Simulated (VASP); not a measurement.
**Geometry relaxation of Ga4PN3 (part 2 of 5)**

The same run, continued: Ga4PN3 (Cm, 8 atoms in the cell); Kohn-Sham DFT of a periodic cell, LDA, VASP PAW LDA potentials, recommended, no spin polarisation (VASP 6.6.1); cutoff 300 eV, 4×4×3 k-mesh, Gaussian smearing of 0.02 eV. 

Geometry of the input (Å; fractional positions):
```
-2.3716  2.3716  0.0000
-2.3716  -4.7432  2.3716
2.3716  2.3716  4.7432
Ga 0.0000  0.0000  0.0000
Ga 0.7500  0.5000  0.2500
Ga 0.5000  -0.0000  0.5000
Ga 0.2500  0.5000  0.7500
N  0.5625  0.1250  0.1875
N  0.3125  0.6250  0.4375
N  0.0625  0.1250  0.6875
P  0.8125  0.6250  0.9375
```

OSZICAR, continued:
```
DAV:   6    -0.511864505057E+02   -0.90307E-07   -0.18593E-06  1758   0.142E-02    0.110E-03
DAV:   7    -0.511864504927E+02    0.13039E-07   -0.14943E-07   916   0.915E-03
  14 F= -.51186450E+02 E0= -.51186092E+02  d E =-.943687E-04
       N       E                     dE             d eps       ncg     rms          rms(c)
DAV:   1    -0.511864504677E+02    0.38048E-07   -0.12450E-03  1474   0.199E-01    0.898E-03
DAV:   2    -0.511864545208E+02   -0.40531E-05   -0.52439E-05  1868   0.650E-02    0.401E-03
DAV:   3    -0.511864545121E+02    0.87439E-08   -0.42728E-06  1858   0.253E-02    0.215E-03
DAV:   4    -0.511864544405E+02    0.71597E-07   -0.72586E-07  1732   0.231E-02
  15 F= -.51186454E+02 E0= -.51186096E+02  d E =-.983165E-04
       N       E                     dE             d eps       ncg     rms          rms(c)
DAV:   1    -0.511864921366E+02   -0.37625E-04   -0.38004E-03  1492   0.372E-01    0.343E-02
DAV:   2    -0.511864847679E+02    0.73687E-05   -0.19985E-04  1776   0.159E-01    0.188E-02
DAV:   3    -0.511864758774E+02    0.88906E-05   -0.33065E-05  2024   0.545E-02    0.518E-03
DAV:   4    -0.511864759354E+02   -0.58069E-07   -0.71589E-06  1718   0.335E-02    0.181E-03
DAV:   5    -0.511864760407E+02   -0.10529E-06   -0.17876E-06  1691   0.222E-02    0.108E-03
DAV:   6    -0.511864760402E+02    0.55479E-09   -0.30784E-07  1196   0.157E-02
  16 F= -.51186476E+02 E0= -.51186117E+02  d E =-.215997E-04
       N       E                     dE             d eps       ncg     rms          rms(c)
DAV:   1    -0.511864923379E+02   -0.16297E-04   -0.35613E-03  1492   0.360E-01    0.333E-02
DAV:   2    -0.511864854850E+02    0.68529E-05   -0.18781E-04  1782   0.153E-01    0.182E-02
DAV:   3    -0.511864771915E+02    0.82935E-05   -0.31524E-05  2037   0.494E-02    0.504E-03
DAV:   4    -0.511864772529E+02   -0.61427E-07   -0.66761E-06  1732   0.273E-02    0.177E-03
DAV:   5    -0.511864773280E+02   -0.75121E-07   -0.14292E-06  1694   0.189E-02    0.106E-03
DAV:   6    -0.511864773203E+02    0.77598E-08   -0.20383E-07   980   0.149E-02
  17 F= -.51186477E+02 E0= -.51186119E+02  d E =-.228798E-04
       N       E                     dE             d eps       ncg     rms          rms(c)
DAV:   1    -0.511864904026E+02   -0.13075E-04   -0.22725E-03  1554   0.356E-01    0.251E-02
DAV:   2    -0.511864927960E+02   -0.23934E-05   -0.17698E-04  1640   0.166E-01    0.104E-02
DAV:   3    -0.511864922206E+02    0.57544E-06   -0.26835E-05  2308   0.619E-02    0.438E-03
DAV:   4    -0.511864918367E+02    0.38390E-06   -0.24380E-06  1876   0.319E-02    0.184E-03
DAV:   5    -0.511864918065E+02    0.30179E-07   -0.10525E-06  1764   0.143E-02    0.562E-04
DAV:   6    -0.511864918181E+02   -0.11563E-07   -0.25260E-07  1180   0.101E-02
  18 F= -.51186492E+02 E0= -.51186133E+02  d E =-.144978E-04
       N       E                     dE             d eps       ncg     rms          rms(c)
DAV:   1    -0.511864960436E+02   -0.42371E-05   -0.63173E-04  1557   0.188E-01    0.134E-02
DAV:   2    -0.511864966488E+02   -0.60523E-06   -0.48709E-05  1640   0.880E-02    0.553E-03
DAV:   3    -0.511864964618E+02    0.18697E-06   -0.75023E-06  2340   0.338E-02    0.229E-03
DAV:   4    -0.511864963548E+02    0.10702E-06   -0.69240E-07  1596   0.178E-02    0.977E-04
DAV:   5    -0.511864963419E+02    0.12891E-07   -0.26876E-07  1140   0.756E-03
  19 F= -.51186496E+02 E0= -.51186138E+02  d E =-.190217E-04
       N       E                     dE             d eps       ncg     rms          rms(c)
DAV:   1    -0.511864975669E+02   -0.12121E-05   -0.25248E-03  1554   0.375E-01    0.266E-02
DAV:   2    -0.511865001015E+02   -0.25346E-05   -0.19656E-04  1634   0.175E-01    0.109E-02
DAV:   3    -0.511864994726E+02    0.62891E-06   -0.30232E-05  2360   0.634E-02    0.461E-03
DAV:   4    -0.511864990189E+02    0.45367E-06   -0.24210E-06  1892   0.318E-02    0.197E-03
DAV:   5    -0.511864989694E+02    0.49451E-07   -0.10555E-06  1840   0.135E-02    0.590E-04
DAV:   6    -0.511864989801E+02   -0.10681E-07   -0.25070E-07  1172   0.998E-03
  20 F= -.51186499E+02 E0= -.51186140E+02  d E =-.216598E-04
       N       E                     dE             d eps       ncg     rms          rms(c)
DAV:   1    -0.511864987961E+02    0.17335E-06   -0.32235E-04  1554   0.134E-01    0.935E-03
DAV:   2    -0.511864991504E+02   -0.35428E-06   -0.25223E-05  1640   0.624E-02    0.388E-03
DAV:   3    -0.511864990820E+02    0.68385E-07   -0.37941E-06  2312   0.225E-02    0.166E-03
DAV:   4    -0.511864990261E+02    0.55901E-07   -0.30685E-07  1257   0.114E-02
  21 F= -.51186499E+02 E0= -.51186140E+02  d E =-.217058E-04
       N       E                     dE             d eps       ncg     rms          rms(c)
DAV:   1    -0.511864990621E+02    0.19905E-07   -0.73827E-05  1594   0.646E-02    0.449E-03
DAV:   2    -0.511864991681E+02   -0.10606E-06   -0.61183E-06  1624   0.298E-02    0.180E-03
DAV:   3    -0.511864991559E+02    0.12256E-07   -0.82580E-07  1929   0.733E-03
  22 F= -.51186499E+02 E0= -.51186140E+02  d E =-.218356E-04
       N       E                     dE             d eps       ncg     rms          rms(c)
DAV:   1    -0.511865014964E+02   -0.23283E-05   -0.30751E-03  1512   0.326E-01    0.122E-02
DAV:   2    -0.511865098644E+02   -0.83679E-05   -0.11092E-04  1778   0.978E-02    0.558E-03
DAV:   3    -0.511865098894E+02   -0.24987E-07   -0.93423E-06  1948   0.323E-02    0.290E-03
DAV:   4    -0.511865097655E+02    0.12390E-06   -0.14359E-06  1844   0.328E-02    0.881E-04
DAV:   5    -0.511865097958E+02   -0.30332E-07   -0.51299E-07  1340   0.138E-02
  23 F= -.51186510E+02 E0= -.51186151E+02  d E =-.106399E-04
       N       E                     dE             d eps       ncg     rms          rms(c)
DAV:   1    -0.511865113275E+02   -0.15621E-05   -0.12537E-03  1512   0.208E-01    0.803E-03
DAV:   2    -0.511865148378E+02   -0.35103E-05   -0.46670E-05  1794   0.629E-02    0.357E-03
DAV:   3    -0.511865148582E+02   -0.20347E-07   -0.39727E-06  1933   0.200E-02    0.188E-03
DAV:   4    -0.511865148007E+02    0.57469E-07   -0.56301E-07  1420   0.199E-02
  24 F= -.51186515E+02 E0= -.51186156E+02  d E =-.156448E-04
       N       E                     dE             d eps       ncg     rms          rms(c)
DAV:   1    -0.511865071641E+02    0.76941E-05   -0.49994E-03  1512   0.416E-01    0.157E-02
DAV:   2    -0.511865207332E+02   -0.13569E-04   -0.17994E-04  1786   0.127E-01    0.723E-03
DAV:   3    -0.511865207163E+02    0.16937E-07   -0.15239E-05  1958   0.487E-02    0.370E-03
DAV:   4    -0.511865205427E+02    0.17360E-06   -0.28071E-06  1964   0.448E-02    0.116E-03
DAV:   5    -0.511865206257E+02   -0.83062E-07   -0.11969E-06  1932   0.182E-02    0.446E-04
DAV:   6    -0.511865206428E+02   -0.17115E-07   -0.22957E-07  1020   0.453E-03
  25 F= -.51186521E+02 E0= -.51186162E+02  d E =-.214870E-04
       N       E                     dE             d eps       ncg     rms          rms(c)
DAV:   1    -0.511864628703E+02    0.57755E-04   -0.19967E-02  1512   0.829E-01    0.313E-02
DAV:   2    -0.511865161059E+02   -0.53236E-04   -0.70963E-04  1778   0.249E-01    0.145E-02
DAV:   3    -0.511865159401E+02    0.16580E-06   -0.60005E-05  1950   0.872E-02    0.744E-03
DAV:   4    -0.511865151687E+02    0.77138E-06   -0.10225E-05  2012   0.878E-02    0.228E-03
DAV:   5    -0.511865154585E+02   -0.28977E-06   -0.43393E-06  2284   0.364E-02    0.928E-04
DAV:   6    -0.511865155213E+02   -0.62837E-07   -0.86034E-07  1380   0.821E-03
  26 F= -.51186516E+02 E0= -.51186157E+02  d E =-.163654E-04
       N       E                     dE             d eps       ncg     rms          rms(c)
DAV:   1    -0.511864909832E+02    0.24475E-04   -0.11508E-02  1512   0.630E-01    0.237E-02
DAV:   2    -0.511865217656E+02   -0.30782E-04   -0.41133E-04  1778   0.187E-01    0.109E-02
DAV:   3    -0.511865217662E+02   -0.66575E-09   -0.34705E-05  1950   0.584E-02    0.559E-03
DAV:   4    -0.511865212809E+02    0.48538E-06   -0.51084E-06  2028   0.612E-02    0.162E-03
DAV:   5    -0.511865214206E+02   -0.13974E-06   -0.21439E-06  2068   0.258E-02    0.693E-04
DAV:   6    -0.511865214543E+02   -0.33671E-07   -0.45878E-07  1345   0.651E-03
  27 F= -.51186521E+02 E0= -.51186163E+02  d E =-.222984E-04
       N       E                     dE             d eps       ncg     rms          rms(c)
DAV:   1    -0.511865233762E+02   -0.19556E-05   -0.26566E-03  1501   0.287E-01    0.123E-02
DAV:   2    -0.511865301611E+02   -0.67849E-05   -0.89114E-05  1930   0.746E-02    0.565E-03
DAV:   3    -0.511865295132E+02    0.64788E-06   -0.42533E-06  2012   0.280E-02    0.280E-03
DAV:   4    -0.511865293492E+02    0.16404E-06   -0.13039E-06  1809   0.223E-02    0.664E-04
DAV:   5    -0.511865293811E+02   -0.31856E-07   -0.47082E-07  1355   0.130E-02
  28 F= -.51186529E+02 E0= -.51186171E+02  d E =-.792678E-05
       N       E                     dE             d eps       ncg     rms          rms(c)
DAV:   1    -0.511865294113E+02   -0.62129E-07   -0.16801E-06  1678   0.837E-03    0.550E-04
DAV:   2    -0.511865294151E+02   -0.37744E-08   -0.68273E-08   827   0.441E-03
  29 F= -.51186529E+02 E0= -.51186171E+02  d E =-.796083E-05
       N       E                     dE             d eps       ncg     rms          rms(c)
DAV:   1    -0.511865333657E+02   -0.39543E-05   -0.35723E-04  1547   0.137E-01    0.119E-02
DAV:   2    -0.511865328900E+02    0.47564E-06   -0.28840E-05  1752   0.665E-02    0.593E-03
DAV:   3    -0.511865321828E+02    0.70722E-06   -0.41918E-06  2278   0.223E-02    0.207E-03
DAV:   4    -0.511865321234E+02    0.59461E-07   -0.64352E-07  1518   0.131E-02
  30 F= -.51186532E+02 E0= -.51186173E+02  d E =-.270825E-05
```

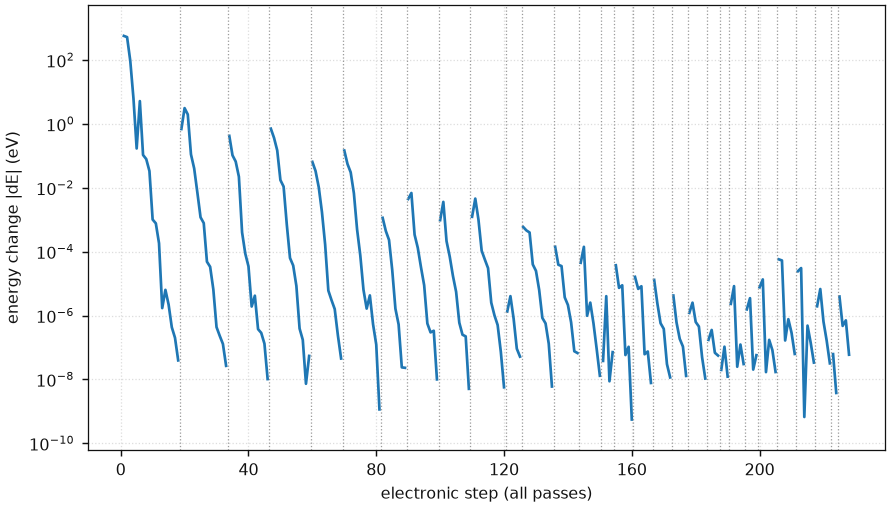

Convergence of the self-consistent field: energy change |dE| against the electronic step. Each stretch between dotted lines is the SCF of one geometry step of a relaxation. The 30 ionic steps take 2 to 18 electronic steps each. The density is held fixed in the first few steps, and dE rises again when its update begins.

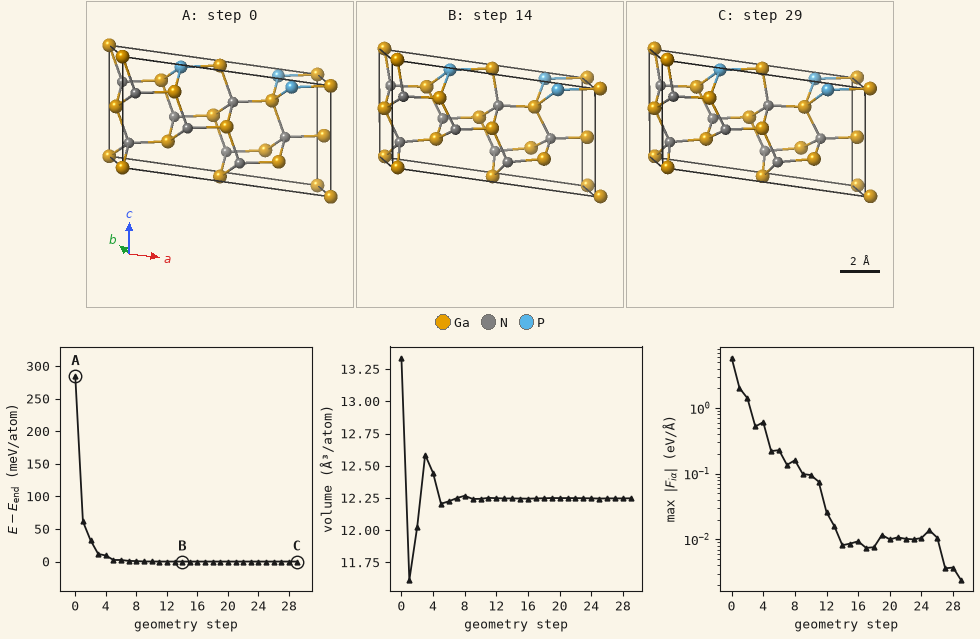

Frames of the relaxation (ball-and-stick view of the cell 2 times as large as that of the calculation, set on its symmetry axes, seen slightly off an axis) above the curves, on which the letters mark them (steps are counted from 0).

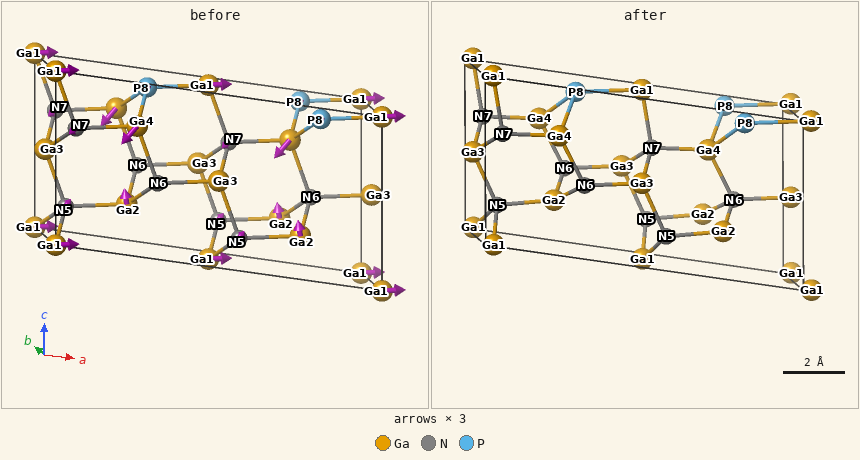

Before (left) and after (right) the relaxation, at one scale (ball-and-stick view of the cell 2 times as large as that of the calculation, set on its symmetry axes, seen slightly off an axis). The pink arrows give the displacements (without the part carried along by the change of the cell), magnified 3 times. The energy falls by 285 meV per atom in 29 geometry steps. The largest force component goes from 5.9 to 0.0024 eV/Å. The largest moves relative to the cell, 0.27 Å, are those of Ga1 and Ga4. By element the largest moves are Ga 0.27 Å, N 0.10 Å, P 0.05 Å. Cell: a 11.124 → 10.839 Å (−2.6 %), b 3.354 → 3.255 Å (−2.9 %), c 5.809 → 5.645 Å (−2.8 %), β 100.0° → 100.3°. Volume −8.2 %. Among the contacts that change: Ga1–P8 2.054 → 2.224 Å, Ga4–N6 2.054 → 1.890 Å, Ga2–N5 2.054 → 1.913 Å, Ga2–N6 2.054 → 1.919 Å. Among the angles that change: Ga4–P8–Ga4 109.5° → 96.6°, P8–Ga4–P8 109.5° → 96.6°, N6–Ga4–N7 109.5° → 120.8°. The space group stays Cm (No. 8). (Atoms are counted from 1 in the order of the input.)

Parts of OUTCAR:
```
PREC = Accurate
   ENCUT = 300
   EDIFF = 1E-7
   ISMEAR = 0
   LREAL = False
   LASPH = True
   NELM = 60
   ISIF = 3
   GGA = CA
   IBRION = 2
   NSW = 40
   EDIFFG = -0.005

 ion  position               nearest neighbor table
   1  0.000  0.000  0.000-   5 2.05   7 2.05   8 2.05   5 2.05
   2  0.750  0.500  0.250-   5 2.05   6 2.05   8 2.05   6 2.05
   3  0.500  0.000  0.500-   5 2.05   6 2.05   7 2.05   7 2.05
   4  0.250  0.500  0.750-   6 2.05   7 2.05   8 2.05   8 2.05
   5  0.562  0.125  0.188-   1 2.05   2 2.05   3 2.05   1 2.05
   6  0.312  0.625  0.438-   2 2.05   3 2.05   4 2.05   2 2.05
   7  0.062  0.125  0.688-   1 2.05   3 2.05   4 2.05   3 2.05
   8  0.812  0.625  0.938-   1 2.05   2 2.05   4 2.05   4 2.05

  LATTYP: Found a base centered monoclinic cell.
 ALAT       =    11.1236895473
 B/A-ratio  =     0.3015113446
 C/A-ratio  =     0.5222329679
 COS(beta)  =    -0.1740776560

  Lattice vectors:

 A1 = (  -4.7431571600,  -2.3715785800,   2.3715785800)
 A2 = (  -2.3715785800,  -4.7431571600,   2.3715785800)
 A3 = (   2.3715785800,   2.3715785800,   4.7431571600)

Analysis of symmetry for initial positions (statically):
=====================================================================
 Subroutine PRICEL returns:
 Original cell was already a primitive cell.

 Routine SETGRP: Setting up the symmetry group for a
 base centered monoclinic supercell.

 Subroutine GETGRP returns: Found  2 space group operations
 (whereof  2 operations were pure point group operations)
 out of a pool of  4 trial point group operations.

The static configuration has the point symmetry C_1h.

Analysis of symmetry for dynamics (positions and initial velocities):
=====================================================================
 Subroutine PRICEL returns:
 Original cell was already a primitive cell.

 Routine SETGRP: Setting up the symmetry group for a
 base centered monoclinic supercell.

 Subroutine GETGRP returns: Found  2 space group operations
 (whereof  2 operations were pure point group operations)
 out of a pool of  4 trial point group operations.

The dynamic configuration has the point symmetry C_1h.

 Subroutine INISYM returns: Found  2 space group operations
 (whereof  2 operations are pure point group operations),
 and found     1 'primitive' translations

----------------------------------------------------------------------------------------

                                     Primitive cell

  volume of cell :     106.7094

  direct lattice vectors                    reciprocal lattice vectors
    -2.371578580  2.371578580  0.000000000    -0.263537546  0.158122528  0.052707509
    -2.371578580 -4.743157160  2.371578580    -0.105415019 -0.105415019  0.105415019
     2.371578580  2.371578580  4.743157160     0.052707509  0.052707509  0.158122528

  length of vectors
     3.353918592  5.809157406  5.809157406     0.311821830  0.182584168  0.174811032

  position of ions in fractional coordinates (direct lattice)
     0.000000000  0.000000000  0.000000000
     0.750000000  0.500000000  0.250000000
     0.500000000  0.000000000  0.500000000
     0.250000000  0.500000000  0.750000000
     0.562500000  0.125000000  0.187500000
     0.312500000  0.625000000  0.437500000
     0.062500000  0.125000000  0.687500000
     0.812500000  0.625000000  0.937500000

  ion indices of the primitive-cell ions
   primitive index   ion index
                 1           1
                 2           2
                 3           3
                 4           4
                 5           5
                 6           6
                 7           7
                 8           8

----------------------------------------------------------------------------------------

 KPOINTS: Automatic mesh

Automatic generation of k-mesh.
 Grid dimensions read from file:
 generate k-points for:    4    4    3

 Generating k-lattice:

  Cartesian coordinates                     Fractional coordinates (reciprocal lattice)
    -0.065884387  0.039530632  0.013176877     0.250000000  0.000000000 -0.000000000
    -0.026353755 -0.026353755  0.026353755     0.000000000  0.250000000  0.000000000
     0.017569170  0.017569170  0.052707509     0.000000000  0.000000000  0.333333333

  Length of vectors
     0.077955458  0.045646042  0.058270344

  Shift w.r.t. Gamma in fractional coordinates (k-lattice)
     0.000000000  0.000000000  0.000000000

 Subroutine IBZKPT returns following result:
 ===========================================

 Found     17 irreducible k-points:
```

(Continued in part 3 of 5.)

Cost: the LDA cell relaxation behind this (8 atoms in its input) needed 5.7 min on 2 MPI ranks of Intel Xeon Platinum 8259CL (Skylake/Cascade Lake). Command: `mpirun -np 2 vasp_std > vasp.out`. The host was shared with other jobs, which can slow a run.

A closer look at the VASP input:

There is a fault in the input of the VASP run above. ENCUT = 300 eV lies below the default cutoff (ENMAX) of the N potential. An incomplete basis shows most in the stress, where it acts as a false pressure (Pulay stress), and so also in a relaxed cell. The usual choice for stresses is about 1.3 times the largest ENMAX.

So the calculation was run again with this line in the INCAR, and nothing else changed:

```
ENCUT = 520
```

|  | first run | second run |
| --- | --- | --- |
| relaxed volume per atom (Å³) | 12.25 | 12.99 |
| relaxed length of the first cell vector (Å) | 3.255 | 3.320 |
| relaxed length of the second cell vector (Å) | 5.659 | 5.765 |
| relaxed length of the third cell vector (Å) | 5.645 | 5.764 |

With the change the relaxed volume per atom grows by 0.74 Å³ (6.0 %). As far as this setting goes, the second run's values are the better ones. The other settings and the input cell are as before, and weren't tested.

Both runs used VASP 6.6.1, the later one in a build with local bug fixes that don't change this comparison. The second took 9.7 min on one core of an Intel Xeon 6975P-C, on a shared host.
